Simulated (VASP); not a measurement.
## Geometry relaxation of SiB (part 3 of 7)

Continued. System: SiB (P1, 8 atoms in the cell). Method: Kohn-Sham DFT of a periodic cell, PBE, VASP PAW PBE potentials, recommended, no spin polarisation (VASP 6.6.1); cutoff 520 eV, 8×8×3 k-mesh, Gaussian smearing of 0.15 eV. The structure was built on a prototype by a generator; it need not be a known phase.

Geometry of the input (Å; fractional positions):
```
3.3679  -0.0336  0.0049
-1.7131  2.9414  0.0064
0.0135  0.0283  9.4788
Si 0.8910  0.9747  0.1631
Si 0.9347  0.9583  0.8698
Si 0.3238  0.6861  0.3546
Si 0.4247  0.7620  0.6500
B  0.6742  0.2543  0.4123
B  0.6828  0.3491  0.5922
B  0.3553  0.6750  0.1002
B  0.3088  0.6306  0.9030
```

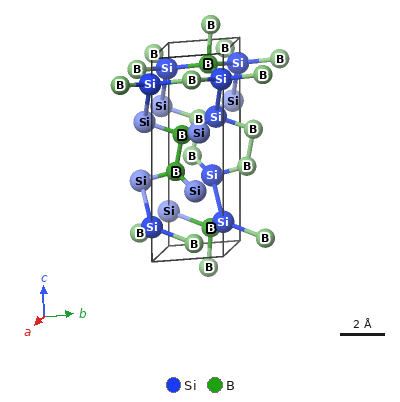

**Figure 1.** The input geometry (ball-and-stick view of the cell of the calculation, seen slightly off an axis; neighbours outside the cell are drawn fainter).

OSZICAR, continued
```
RMM:   4    -0.461517673290E+02   -0.85028E-05   -0.10037E-04  3830   0.598E-02    0.898E-03
RMM:   5    -0.461517684480E+02   -0.11189E-05   -0.13220E-05  2365   0.241E-02
  53 F= -.46151768E+02 E0= -.46145638E+02  d E =-.972043E-02
       N       E                     dE             d eps       ncg     rms          rms(c)
DAV:   1    -0.461595444238E+02   -0.77771E-02   -0.90698E-01  3724   0.642E+00    0.263E-01
RMM:   2    -0.461596521440E+02   -0.10772E-03   -0.14669E-02  3724   0.842E-01    0.132E-01
RMM:   3    -0.461595132409E+02    0.13890E-03   -0.30140E-03  3763   0.339E-01    0.543E-02
RMM:   4    -0.461595496300E+02   -0.36389E-04   -0.58048E-04  3877   0.139E-01    0.244E-02
RMM:   5    -0.461595567193E+02   -0.70893E-05   -0.82905E-05  3731   0.572E-02
  54 F= -.46159557E+02 E0= -.46153408E+02  d E =-.778827E-02
       N       E                     dE             d eps       ncg     rms          rms(c)
DAV:   1    -0.461609202109E+02   -0.13706E-02   -0.28281E-01  4027   0.358E+00    0.147E-01
RMM:   2    -0.461609525493E+02   -0.32338E-04   -0.46301E-03  3724   0.473E-01    0.740E-02
RMM:   3    -0.461609119700E+02    0.40579E-04   -0.95649E-04  3766   0.191E-01    0.311E-02
RMM:   4    -0.461609237015E+02   -0.11731E-04   -0.18400E-04  3874   0.784E-02    0.138E-02
RMM:   5    -0.461609260897E+02   -0.23882E-05   -0.25988E-05  2497   0.325E-02
  55 F= -.46160926E+02 E0= -.46154797E+02  d E =-.915764E-02
       N       E                     dE             d eps       ncg     rms          rms(c)
DAV:   1    -0.461660437047E+02   -0.51200E-02   -0.66889E-01  3730   0.550E+00    0.233E-01
RMM:   2    -0.461660689640E+02   -0.25259E-04   -0.10925E-02  3724   0.727E-01    0.114E-01
RMM:   3    -0.461660036791E+02    0.65285E-04   -0.21868E-03  3764   0.292E-01    0.494E-02
RMM:   4    -0.461660255580E+02   -0.21879E-04   -0.41860E-04  3879   0.119E-01    0.222E-02
RMM:   5    -0.461660300250E+02   -0.44669E-05   -0.62147E-05  3425   0.504E-02
  56 F= -.46166030E+02 E0= -.46159943E+02  d E =-.510394E-02
       N       E                     dE             d eps       ncg     rms          rms(c)
DAV:   1    -0.461672112540E+02   -0.11857E-02   -0.20236E-01  3976   0.302E+00    0.127E-01
RMM:   2    -0.461672180157E+02   -0.67617E-05   -0.33275E-03  3724   0.401E-01    0.620E-02
RMM:   3    -0.461671993166E+02    0.18699E-04   -0.66850E-04  3762   0.161E-01    0.276E-02
RMM:   4    -0.461672059271E+02   -0.66105E-05   -0.12947E-04  3871   0.662E-02    0.124E-02
RMM:   5    -0.461672072499E+02   -0.13227E-05   -0.19127E-05  2428   0.282E-02
  57 F= -.46167207E+02 E0= -.46161144E+02  d E =-.628116E-02
       N       E                     dE             d eps       ncg     rms          rms(c)
DAV:   1    -0.461667352225E+02    0.47070E-03   -0.80740E-01  3724   0.604E+00    0.255E-01
RMM:   2    -0.461667479304E+02   -0.12708E-04   -0.13181E-02  3724   0.799E-01    0.125E-01
RMM:   3    -0.461666676651E+02    0.80265E-04   -0.26561E-03  3763   0.321E-01    0.541E-02
RMM:   4    -0.461666944489E+02   -0.26784E-04   -0.50576E-04  3879   0.131E-01    0.244E-02
RMM:   5    -0.461666999010E+02   -0.54522E-05   -0.75948E-05  3667   0.559E-02
  58 F= -.46166700E+02 E0= -.46160679E+02  d E =-.577381E-02
       N       E                     dE             d eps       ncg     rms          rms(c)
DAV:   1    -0.461675372503E+02   -0.84280E-03   -0.36955E-01  3724   0.409E+00    0.180E-01
RMM:   2    -0.461675209295E+02    0.16321E-04   -0.59827E-03  3724   0.536E-01    0.845E-02
RMM:   3    -0.461674848789E+02    0.36051E-04   -0.11927E-03  3760   0.214E-01    0.362E-02
RMM:   4    -0.461674972152E+02   -0.12336E-04   -0.22555E-04  3868   0.871E-02    0.162E-02
RMM:   5    -0.461675001121E+02   -0.28969E-05   -0.33396E-05  2651   0.369E-02
  59 F= -.46167500E+02 E0= -.46161452E+02  d E =-.657402E-02
       N       E                     dE             d eps       ncg     rms          rms(c)
DAV:   1    -0.461722301092E+02   -0.47329E-02   -0.63047E-01  3724   0.540E+00    0.203E-01
RMM:   2    -0.461721685638E+02    0.61545E-04   -0.86023E-03  3724   0.649E-01    0.102E-01
RMM:   3    -0.461720661038E+02    0.10246E-03   -0.19769E-03  3772   0.268E-01    0.393E-02
RMM:   4    -0.461720998670E+02   -0.33763E-04   -0.39163E-04  3874   0.111E-01    0.197E-02
RMM:   5    -0.461721040161E+02   -0.41491E-05   -0.50808E-05  3087   0.457E-02
  60 F= -.46172104E+02 E0= -.46166152E+02  d E =-.460390E-02
       N       E                     dE             d eps       ncg     rms          rms(c)
DAV:   1    -0.461729079852E+02   -0.80812E-03   -0.11980E-01  3976   0.235E+00    0.874E-02
RMM:   2    -0.461728986269E+02    0.93584E-05   -0.16600E-03  3724   0.285E-01    0.447E-02
RMM:   3    -0.461728808608E+02    0.17766E-04   -0.38423E-04  3773   0.118E-01    0.178E-02
RMM:   4    -0.461728874199E+02   -0.65591E-05   -0.75546E-05  3508   0.492E-02
  61 F= -.46172887E+02 E0= -.46166975E+02  d E =-.538731E-02
       N       E                     dE             d eps       ncg     rms          rms(c)
DAV:   1    -0.461725490489E+02    0.33181E-03   -0.47843E-01  3724   0.470E+00    0.177E-01
RMM:   2    -0.461724983065E+02    0.50742E-04   -0.66110E-03  3724   0.569E-01    0.893E-02
RMM:   3    -0.461724231481E+02    0.75158E-04   -0.15236E-03  3773   0.235E-01    0.351E-02
RMM:   4    -0.461724488044E+02   -0.25656E-04   -0.29919E-04  3874   0.977E-02    0.173E-02
RMM:   5    -0.461724522115E+02   -0.34071E-05   -0.40277E-05  2810   0.404E-02
  62 F= -.46172452E+02 E0= -.46166608E+02  d E =-.495210E-02
       N       E                     dE             d eps       ncg     rms          rms(c)
DAV:   1    -0.461730890578E+02   -0.64025E-03   -0.23297E-01  3724   0.328E+00    0.125E-01
RMM:   2    -0.461730550379E+02    0.34020E-04   -0.31676E-03  3724   0.392E-01    0.622E-02
RMM:   3    -0.461730145316E+02    0.40506E-04   -0.72128E-04  3770   0.162E-01    0.238E-02
RMM:   4    -0.461730267008E+02   -0.12169E-04   -0.14326E-04  3856   0.670E-02    0.119E-02
RMM:   5    -0.461730281957E+02   -0.14949E-05   -0.17985E-05  2409   0.274E-02
  63 F= -.46173028E+02 E0= -.46167138E+02  d E =-.552808E-02
       N       E                     dE             d eps       ncg     rms          rms(c)
DAV:   1    -0.461756525991E+02   -0.26259E-02   -0.30499E-01  3730   0.374E+00    0.154E-01
RMM:   2    -0.461755693887E+02    0.83210E-04   -0.42894E-03  3724   0.457E-01    0.767E-02
RMM:   3    -0.461754902172E+02    0.79172E-04   -0.10152E-03  3750   0.192E-01    0.261E-02
RMM:   4    -0.461755082912E+02   -0.18074E-04   -0.19994E-04  3864   0.792E-02    0.140E-02
RMM:   5    -0.461755107712E+02   -0.24800E-05   -0.24874E-05  2503   0.322E-02
  64 F= -.46175511E+02 E0= -.46169665E+02  d E =-.248258E-02
       N       E                     dE             d eps       ncg     rms          rms(c)
DAV:   1    -0.461758308793E+02   -0.32259E-03   -0.72119E-02  4048   0.182E+00    0.741E-02
RMM:   2    -0.461758143722E+02    0.16507E-04   -0.10301E-03  3724   0.224E-01    0.375E-02
RMM:   3    -0.461757974592E+02    0.16913E-04   -0.24544E-04  3750   0.944E-02    0.130E-02
RMM:   4    -0.461758021685E+02   -0.47093E-05   -0.48510E-05  2836   0.391E-02
  65 F= -.46175802E+02 E0= -.46169971E+02  d E =-.277397E-02
       N       E                     dE             d eps       ncg     rms          rms(c)
DAV:   1    -0.461777716660E+02   -0.19742E-02   -0.33344E-01  3724   0.393E+00    0.153E-01
RMM:   2    -0.461776717120E+02    0.99954E-04   -0.47532E-03  3724   0.480E-01    0.794E-02
RMM:   3    -0.461776102765E+02    0.61435E-04   -0.10845E-03  3760   0.198E-01    0.307E-02
RMM:   4    -0.461776224083E+02   -0.12132E-04   -0.21601E-04  3865   0.837E-02    0.143E-02
RMM:   5    -0.461776236628E+02   -0.12545E-05   -0.27156E-05  2544   0.335E-02
  66 F= -.46177624E+02 E0= -.46171859E+02  d E =-.182149E-02
       N       E                     dE             d eps       ncg     rms          rms(c)
DAV:   1    -0.461776606179E+02   -0.38210E-04   -0.42646E-03  4466   0.442E-01    0.169E-02
RMM:   2    -0.461776591982E+02    0.14196E-05   -0.59888E-05  3553   0.538E-02
  67 F= -.46177659E+02 E0= -.46171901E+02  d E =-.185703E-02
       N       E                     dE             d eps       ncg     rms          rms(c)
DAV:   1    -0.461790520121E+02   -0.13914E-02   -0.15554E-01  3730   0.271E+00    0.112E-01
RMM:   2    -0.461790023600E+02    0.49652E-04   -0.22140E-03  3724   0.330E-01    0.593E-02
RMM:   3    -0.461789552050E+02    0.47155E-04   -0.51633E-04  3753   0.138E-01    0.184E-02
RMM:   4    -0.461789626982E+02   -0.74932E-05   -0.99294E-05  3855   0.573E-02
  68 F= -.46178963E+02 E0= -.46173232E+02  d E =-.130350E-02
       N       E                     dE             d eps       ncg     rms          rms(c)
DAV:   1    -0.461790440817E+02   -0.88877E-04   -0.10565E-02  4323   0.704E-01    0.287E-02
RMM:   2    -0.461790417608E+02    0.23210E-05   -0.15475E-04  3724   0.877E-02    0.158E-02
RMM:   3    -0.461790390635E+02    0.26973E-05   -0.35002E-05  2790   0.365E-02
  69 F= -.46179039E+02 E0= -.46173315E+02  d E =-.137987E-02
       N       E                     dE             d eps       ncg     rms          rms(c)
DAV:   1    -0.461795573497E+02   -0.51559E-03   -0.50525E-02  3748   0.155E+00    0.726E-02
RMM:   2    -0.461794969778E+02    0.60372E-04   -0.84178E-04  3724   0.198E-01    0.357E-02
RMM:   3    -0.461794759455E+02    0.21032E-04   -0.20118E-04  3739   0.814E-02    0.125E-02
RMM:   4    -0.461794780506E+02   -0.21051E-05   -0.34888E-05  2664   0.338E-02
  70 F= -.46179478E+02 E0= -.46173780E+02  d E =-.438987E-03
       N       E                     dE             d eps       ncg     rms          rms(c)
DAV:   1    -0.461794798599E+02   -0.39144E-05   -0.28410E-04  4903   0.115E-01    0.565E-03
RMM:   2    -0.461794795206E+02    0.33929E-06   -0.54501E-06  2038   0.151E-02
  71 F= -.46179480E+02 E0= -.46173783E+02  d E =-.440457E-03
       N       E                     dE             d eps       ncg     rms          rms(c)
DAV:   1    -0.461799012410E+02   -0.42138E-03   -0.40327E-02  3724   0.139E+00    0.547E-02
RMM:   2    -0.461799032860E+02   -0.20450E-05   -0.56895E-04  3724   0.166E-01    0.283E-02
RMM:   3    -0.461798968376E+02    0.64484E-05   -0.12152E-04  3765   0.681E-02    0.111E-02
RMM:   4    -0.461798977388E+02   -0.90121E-06   -0.23354E-05  2501   0.287E-02
  72 F= -.46179898E+02 E0= -.46174196E+02  d E =-.418218E-03
       N       E                     dE             d eps       ncg     rms          rms(c)
DAV:   1    -0.461799947952E+02   -0.97958E-04   -0.22921E-02  3904   0.105E+00    0.406E-02
RMM:   2    -0.461799965684E+02   -0.17732E-05   -0.33117E-04  3724   0.127E-01    0.210E-02
RMM:   3    -0.461799930125E+02    0.35560E-05   -0.69880E-05  3709   0.516E-02
  73 F= -.46179993E+02 E0= -.46174286E+02  d E =-.513492E-03
       N       E                     dE             d eps       ncg     rms          rms(c)
DAV:   1    -0.461802369075E+02   -0.24034E-03   -0.24134E-02  3787   0.105E+00    0.446E-02
RMM:   2    -0.461802304072E+02    0.65002E-05   -0.36764E-04  3724   0.136E-01    0.235E-02
RMM:   3    -0.461802230040E+02    0.74032E-05   -0.86368E-05  3745   0.568E-02
  74 F= -.46180223E+02 E0= -.46174526E+02  d E =-.229992E-03
       N       E                     dE             d eps       ncg     rms          rms(c)
DAV:   1    -0.461802543730E+02   -0.23966E-04   -0.35289E-03  4348   0.400E-01    0.169E-02
RMM:   2    -0.461802543649E+02    0.81282E-08   -0.55947E-05  3478   0.532E-02
  75 F= -.46180254E+02 E0= -.46174562E+02  d E =-.261352E-03
       N       E                     dE             d eps       ncg     rms          rms(c)
DAV:   1    -0.461802401263E+02    0.14247E-04   -0.13732E-02  3745   0.797E-01    0.342E-02
RMM:   2    -0.461802351391E+02    0.49872E-05   -0.20858E-04  3724   0.103E-01    0.185E-02
RMM:   3    -0.461802306634E+02    0.44757E-05   -0.50639E-05  3373   0.433E-02
  76 F= -.46180231E+02 E0= -.46174545E+02  d E =-.237651E-03
       N       E                     dE             d eps       ncg     rms          rms(c)
DAV:   1    -0.461802645394E+02   -0.29400E-04   -0.84555E-03  3724   0.627E-01    0.269E-02
RMM:   2    -0.461802599801E+02    0.45593E-05   -0.11819E-04  3724   0.768E-02    0.129E-02
RMM:   3    -0.461802567133E+02    0.32668E-05   -0.27625E-05  2438   0.318E-02
  77 F= -.46180257E+02 E0= -.46174565E+02  d E =-.263701E-03
       N       E                     dE             d eps       ncg     rms          rms(c)
DAV:   1    -0.461804253792E+02   -0.16540E-03   -0.54875E-03  3766   0.501E-01    0.243E-02
RMM:   2    -0.461804244346E+02    0.94462E-06   -0.10724E-04  3724   0.710E-02    0.126E-02
RMM:   3    -0.461804235114E+02    0.92317E-06   -0.20905E-05  2393   0.286E-02
  78 F= -.46180424E+02 E0= -.46174739E+02  d E =-.166798E-03
       N       E                     dE             d eps       ncg     rms          rms(c)
DAV:   1    -0.461804965799E+02   -0.72145E-04   -0.11296E-02  3835   0.715E-01    0.357E-02
RMM:   2    -0.461804953485E+02    0.12314E-05   -0.23060E-04  3724   0.105E-01    0.190E-02
RMM:   3    -0.461804931109E+02    0.22376E-05   -0.45616E-05  3168   0.424E-02
  79 F= -.46180493E+02 E0= -.46174817E+02  d E =-.236398E-03
```

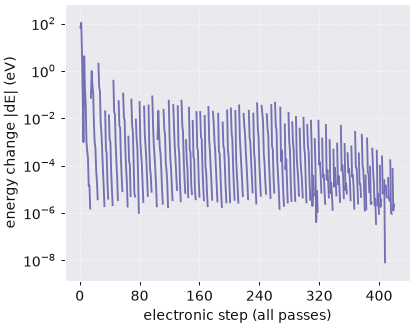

**Figure 2.** Convergence of the self-consistent field: energy change |dE| against the electronic step. Each stretch of the curve is the SCF of one geometry step of a relaxation. The 79 ionic steps take 2 to 14 electronic steps each. The density is held fixed in the first few steps, and dE rises again when its update begins.

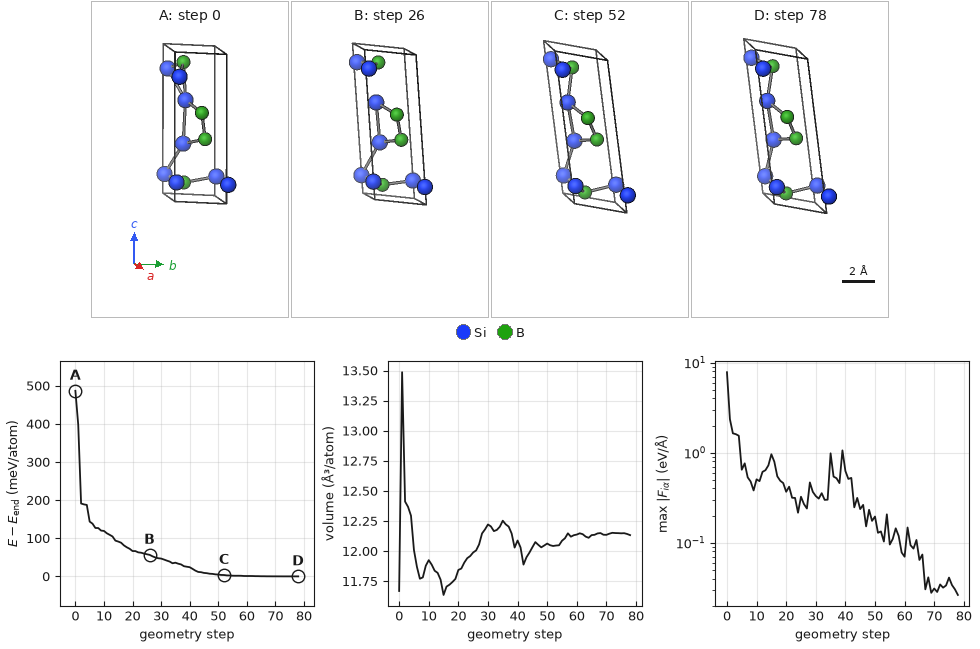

**Figure 3.** Frames of the relaxation (ball-and-stick view of the cell of the calculation, set on other vectors, seen slightly off an axis) above the curves, on which the letters mark them (steps are counted from 0).

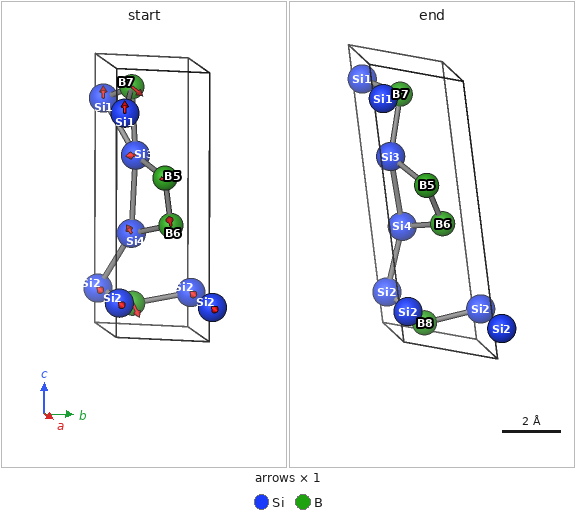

**Figure 4.** Before (left) and after (right) the relaxation, at one scale (ball-and-stick view of the cell of the calculation, set on other vectors, seen slightly off an axis). The red arrows give the displacements (without the part carried along by the change of the cell), at true length. The energy falls by 487 meV per atom in 78 geometry steps. The largest force component goes from 7.8 to 0.026 eV/Å. The largest move relative to the cell is that of B8, 0.65 Å. Largest moves by element: B 0.65 Å, Si 0.49 Å. The volume changes by +4.0 %, with a 3.346 → 3.405 Å (+1.8 %), b 3.368 → 3.432 Å (+1.9 %), c 9.479 → 9.832 Å (+3.7 %), α 89.8° → 104.2°, β 89.6° → 94.7°, γ 60.9° → 60.7°. Distances before and after: Si1–B8 3.125 → 2.134 Å, Si1–Si3 2.440 → 3.173 Å, Si3–B6 3.044 → 2.345 Å, Si4–B5 2.667 → 2.264 Å. New near contacts form: Si1–B8 (3.13 → 2.13 Å). Near contacts open: Si1–Si3 (2.44 → 3.17 Å). Among the angles that change: Si4–Si2–B8 64.5° → 100.8°, Si2–Si1–B7 74.7° → 110.8°, Si1–B7–B8 101.3° → 65.8°. The space group stays P1 (No. 1). (Atoms are counted from 1 in the order of the input.)

Parts of OUTCAR
```
SYSTEM = SiB
   EDIFF = 1E-5
   EDIFFG = -0.03
   ENCUT = 520
   GGA = PE
   IBRION = 2
   ISIF = 3
   ISMEAR = 0
   ISYM = 0
   LASPH = .True.
   LREAL = Auto
   NELM = 80
   NSW = 110
   PREC = Normal

 ion  position               nearest neighbor table
   1  0.891  0.975  0.163-   7 1.67   7 2.16   7 2.34   3 2.44   3 2.78   2 2.79   3 2.80
   2  0.935  0.958  0.870-   8 1.84   8 1.99   8 2.09   4 2.57   1 2.79   4 2.94   4 3.14
   3  0.324  0.686  0.355-   5 1.76   5 1.99   5 2.37   7 2.41   1 2.44   1 2.78   1 2.80   4 2.82

   4  0.425  0.762  0.650-   6 1.81   6 2.07   6 2.22   8 2.43   2 2.57   3 2.82   2 2.94   2 3.14

   5  0.674  0.254  0.412-   6 1.73   3 1.76   3 1.99   3 2.37
   6  0.683  0.349  0.592-   5 1.73   4 1.81   4 2.07   4 2.22
   7  0.355  0.675  0.100-   1 1.67   8 1.88   1 2.16   1 2.34   3 2.41
   8  0.309  0.631  0.903-   2 1.84   7 1.88   2 1.99   2 2.09   4 2.43

IMPORTANT INFORMATION: All symmetrisations will be switched off!
NOSYMM: (Re-)initialisation of all symmetry stuff for point group C_1.

----------------------------------------------------------------------------------------

                                     Primitive cell

  volume of cell :      93.3541

  direct lattice vectors                    reciprocal lattice vectors
     3.367898620 -0.033606690  0.004854150     0.298658056  0.173937636 -0.000945075
    -1.713053560  2.941417770  0.006354580     0.003413761  0.341962463 -0.001024669
     0.013531820  0.028267580  9.478810920    -0.000155233 -0.000318325  0.105499636

  length of vectors
     3.368069787  3.403899437  9.478862728     0.345618039  0.341981038  0.105500230

  position of ions in fractional coordinates (direct lattice)
     0.890959720  0.974663940  0.163097310
     0.934654360  0.958292080  0.869825110
     0.323807780  0.686115070  0.354622250
     0.424736240  0.761953090  0.649989700
     0.674192200  0.254262950  0.412271680
     0.682795710  0.349072910  0.592186280
     0.355275930  0.675016840  0.100240090
     0.308759180  0.630554790  0.902964190

  ion indices of the primitive-cell ions
   primitive index   ion index
                 1           1
                 2           2
                 3           3
                 4           4
                 5           5
                 6           6
                 7           7
                 8           8

----------------------------------------------------------------------------------------

 KPOINTS: k-points

Automatic generation of k-mesh.
 Grid dimensions read from file:
 generate k-points for:    8    8    3

 Generating k-lattice:

  Cartesian coordinates                     Fractional coordinates (reciprocal lattice)
     0.037332257  0.021742204 -0.000118134     0.125000000  0.000000000  0.000000000
     0.000426720  0.042745308 -0.000128084    -0.000000000  0.125000000  0.000000000
    -0.000051744 -0.000106108  0.035166545    -0.000000000 -0.000000000  0.333333333

  Length of vectors
     0.043202255  0.042747630  0.035166743

  Shift w.r.t. Gamma in fractional coordinates (k-lattice)
     0.000000000  0.000000000  0.000000000

 Subroutine IBZKPT returns following result:
 ===========================================

 Found     98 irreducible k-points:
```

(Continued in part 4 of 7.)

Run time: the PBE cell relaxation behind this (8 atoms in its input) took 17 min on 2 MPI ranks of Intel Xeon Platinum 8488C (Sapphire Rapids). Command: `mpirun -np 2 vasp_std > vasp.out`. The host was shared with other jobs.

Checking the settings:

The output of the VASP run above holds a warning:

```
You have a (more or less) 'small supercell' and for smaller cells
it is recommended to use the reciprocal-space projection scheme!
The real-space optimization is not efficient for small cells and it
is also less accurate ...
Therefore, set LREAL=.FALSE. in the INCAR file.
```

LREAL = Auto evaluates the projectors on a real-space grid. That approximation is meant to save time in large cells, and LREAL = .FALSE. avoids its error.

The run was repeated with this line in the INCAR, all else as before:

```
LREAL = .FALSE.
```

The warning no longer appears.

|  | first run | second run |
| --- | --- | --- |
| energy per atom, σ → 0 (eV) | -5.7719 | -5.7716 |
| relaxed length of the first cell vector (Å) | 3.432 | 3.433 |
| relaxed length of the third cell vector (Å) | 9.832 | 9.833 |

Here the values hardly move, which could only be known by checking. The table's cell vectors are those of the input file, which needn't be the axes named or drawn above.

Both runs used VASP 6.6.1, the later one in a build with local bug fixes. The second took 53 min on one core of an Intel Xeon Platinum 8375C, on a shared host.
